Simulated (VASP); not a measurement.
**Run report: Al5C, geometry relaxation (part 3 of 3)**

The same run, continued: Al5C (F-43m, 6 atoms in the cell); Kohn-Sham DFT of a periodic cell, PBE, VASP PAW PBE potentials, recommended, no spin polarisation (VASP 6.6.1); cutoff 600 eV, 10×10×10 k-mesh, Gaussian smearing of 0.1 eV. The structure was made by swapping elements on the sites of another compound; it need not be a known phase. It belongs to a series of runs on one base structure; here: species swapped into the HoCu5 type (F-43m, No. 216).

Geometry of the input (Å; fractional positions):
```
0.0000  3.6368  3.6368
3.6368  0.0000  3.6368
3.6368  3.6368  0.0000
Al 0.7500  0.7500  0.7500
Al 0.3754  0.3754  0.8739
Al 0.3754  0.8739  0.3754
Al 0.8739  0.3754  0.3754
Al 0.3754  0.3754  0.3754
C  0.0000  0.0000  0.0000
```

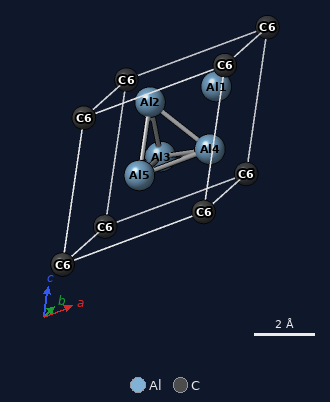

*The geometry at step 4, counting from 0 (ball-and-stick view of the cell of the calculation, seen slightly off an axis; atoms are numbered from 1 in the order of the input).*

## Trajectory as extended XYZ, continued
```
6
Lattice="0.0000 3.6594 3.6594 3.6594 0.0000 3.6594 3.6594 3.6594 -0.0000" Properties=species:S:1:pos:R:3:forces:R:3 step=4 energy=-21.57137
Al    5.4891    5.4891    5.4891    0.0000   0.0000   0.0000
Al    4.5736    4.5736    2.7452    0.0002   0.0002  -0.0002
Al    4.5736    2.7452    4.5736    0.0002  -0.0002   0.0002
Al    2.7452    4.5736    4.5736   -0.0002   0.0002   0.0002
Al    2.7452    2.7452    2.7452   -0.0002  -0.0002  -0.0002
C     0.0000    0.0000    0.0000    0.0000   0.0000   0.0000
```

The PBE cell relaxation behind this (6 atoms in its input) took 8.8 min (wall time) on one MPI rank of AMD EPYC 7571. Launch command: `mpirun -np 1 vasp_std > vasp.out`. The host was shared with other jobs.

Checking the settings:

The output of the VASP run above holds a warning:

```
Your highest band is occupied at some k-points! Unless you are
performing a calculation for an insulator or semiconductor, without
unoccupied bands, you have included TOO FEW BANDS!! Please increase
the parameter NBANDS in file INCAR to ensure that the highest band
is unoccupied at all k-points. It is always recommended to include
a few unoccupied bands to accelerate the convergence of
molecular-dynamics runs (even for insulators or semiconductors),
since the presence of unoccupied bands improves wavefunction
prediction and helps to suppress 'band-crossings'.
```

With 13 bands the highest one wasn't always empty. A run without an empty band can't tell whether further states should be occupied, and if they should, its results are off.

The run was repeated with this line in the INCAR, and nothing else changed:

```
NBANDS = 19
```

The warning no longer appears.

|  | first run | second run |
| --- | --- | --- |
| energy per atom, σ → 0 (eV) | -3.5936 | -3.5936 |

Here the values hardly move, which could only be known by checking.

Both runs used VASP 6.6.1, the later one in a build with local bug fixes. The second took 203 s on one core of an Intel Xeon Platinum 8259CL, on a shared host.
